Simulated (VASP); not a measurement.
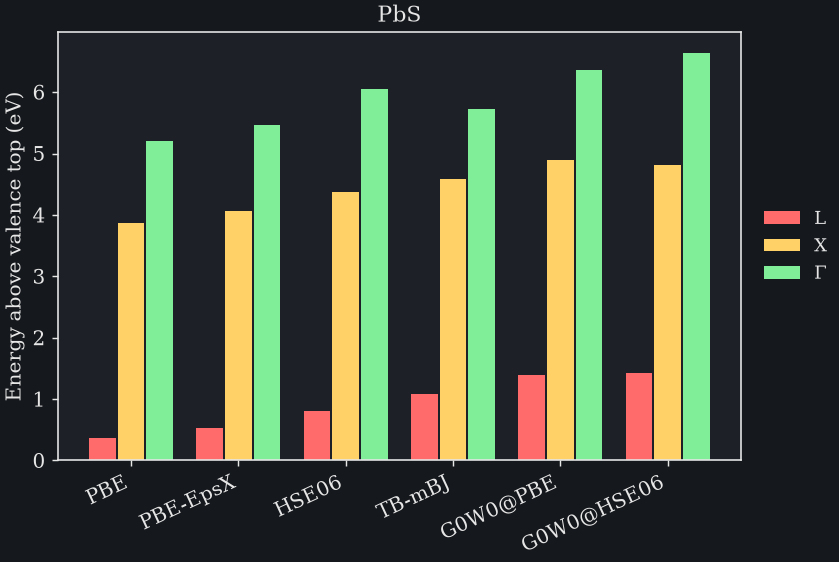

Lowest conduction level at each named k point, counted from the valence-band top at L, by several methods on one cell of rocksalt PbS, space group Fm-3m (No. 225), 2 atoms in the primitive cell; cubic a = 5.931 Å. All runs are without spin-orbit coupling and carry no moments.

Question: Does G0W0@PBE shift these levels rigidly from PBE?

Answer: The shifts are +1.03 eV at L, +1.03 eV at X and +1.15 eV at Γ: a spread of 0.12 eV on a mean of 1.07 eV, so one shift describes them well.

Question: How do the methods rank at L?

Answer: From low to high: PBE 0.36, PBE-EpsX 0.53, HSE06 0.80, TB-mBJ 1.08, G0W0@PBE 1.39, G0W0@HSE06 1.43 eV. G0W0@PBE and G0W0@HSE06 lie too close to rank.

Question: Do the methods agree on which of these conduction levels is lowest?

Answer: Yes: all put it at L.

| method | program | L (eV) | X (eV) | Γ (eV) |
| --- | --- | --- | --- | --- |
| PBE | VASP | 0.36 | 3.86 | 5.21 |
| PBE-EpsX | VASP | 0.53 | 4.06 | 5.47 |
| HSE06 | VASP | 0.80 | 4.37 | 6.05 |
| TB-mBJ | VASP | 1.08 | 4.58 | 5.72 |
| G0W0@PBE | VASP | 1.39 | 4.89 | 6.36 |
| G0W0@HSE06 | VASP | 1.43 | 4.82 | 6.64 |

Settings. PBE: VASP PAW PBE potentials, release 64 (Pb_d, S), 8×8×8 k mesh, 520 eV cutoff, Gaussian smearing of 0.02 eV (VASP 6.6.1). PBE-EpsX: a hybrid whose share of exact exchange is set to 1/ε∞, VASP PAW PBE potentials, release 64 (Pb_d, S), 6×6×6 k mesh, 520 eV cutoff, Gaussian smearing of 0.02 eV (VASP 6.6.1). HSE06: VASP PAW PBE potentials, release 64 (Pb_d, S), 6×6×6 k mesh, 520 eV cutoff, Gaussian smearing of 0.02 eV (VASP 6.6.1). TB-mBJ: VASP PAW PBE potentials, release 64 (Pb_d, S), 8×8×8 k mesh, 520 eV cutoff, Gaussian smearing of 0.02 eV (VASP). G0W0@PBE: PBE, VASP PAW PBE potentials, release 64 (Pb_d_GW, S_GW), 4×4×4 k mesh, 450 eV cutoff, Gaussian smearing of 0.01 eV (VASP), G0W0 with GW iterations 1, cutoff of the response function 250 eV, frequency points 50 and empty bands 468. G0W0@HSE06: HSE06, VASP PAW PBE potentials, release 64 (Pb_d_GW, S_GW), 4×4×4 k mesh, 450 eV cutoff, Gaussian smearing of 0.01 eV (VASP), G0W0 with GW iterations 1, cutoff of the response function 100 eV, frequency points 50, empty bands 118 and screening parameter 0.2 1/A.

Spin-orbit coupling is left out, which matters for Pb. PBE-EpsX, HSE06, TB-mBJ and G0W0@HSE06: the PAW data sets were made with another functional. G0W0@PBE and G0W0@HSE06: screening cutoff and mesh are small and nothing is extrapolated, so the quasiparticle values aren't converged. TB-mBJ: this is a model potential built to give gaps, with no total energy. G0W0@PBE: the k mesh is coarse, so the values aren't converged. G0W0@HSE06: the k mesh is coarse, so the values aren't converged, least of all with exact exchange. The GW values are at finite bands, cutoffs and mesh, short of the basis limit.

Run times: 6 timed runs behind this (inputs of 2 atoms) took 27 s to 51 min of wall time each (median 34 min), on one MPI rank of AMD EPYC 7R13 (Zen 3) or Intel Xeon 6975P-C (Granite Rapids). For example: PBE band structure, 27 s; TB-mBJ band structure, 64 s; HSE06 band structure, 50 min; PBE-EpsX band structure, 51 min. Launch command: `mpirun -np 1 vasp_std > vasp.out`. This isn't a like-for-like benchmark. The hosts were shared with other jobs, which can slow a run.

Refining the calculation:

There is a warning in the output of some of the VASP runs behind these results:

```
Automatic setting of frequency mesh for GW failed. Frequency mesh
properly not suitable for determining QP energies. Consider
increasing number of kpoints.
```

The frequency grid is too coarse. The warning speaks of k-points, but it appears when OMEGAMAX/NOMEGA is more than about half the Kohn–Sham gap, and a denser frequency grid ends it on the same k mesh.

Each run in the table below was done again with the change shown and all else as before, and then once more to test whether that is enough. The warning no longer appears. No other runs are compared here.

| run | change | quantity | first run | second run | third run |
| --- | --- | --- | --- | --- | --- |
| PbS, PBE, 4×4×4 mesh | NOMEGA 50 → 192, OMEGAMAX default → 30, then NOMEGA 288 | quasiparticle gap (eV) | 1.39 | 0.73 | 0.72 |
| PbS, HSE06, 4×4×4 mesh | NOMEGA 50 → 96, OMEGAMAX default → 30, then NOMEGA 192 | quasiparticle gap (eV) | 1.43 | 0.85 | 0.83 |

The first change moves the values by up to 0.66 eV, and the next by up to 0.02 eV, which is a guide to the uncertainty that this setting still leaves. The k mesh, the bands and the response cutoff are unchanged, so this says nothing about their convergence.

All runs used VASP 6.6.1, the later ones in a build with local bug fixes that don't change this comparison. The second runs took 22 min to 58 min each on one core of an Intel Xeon, on a shared host.
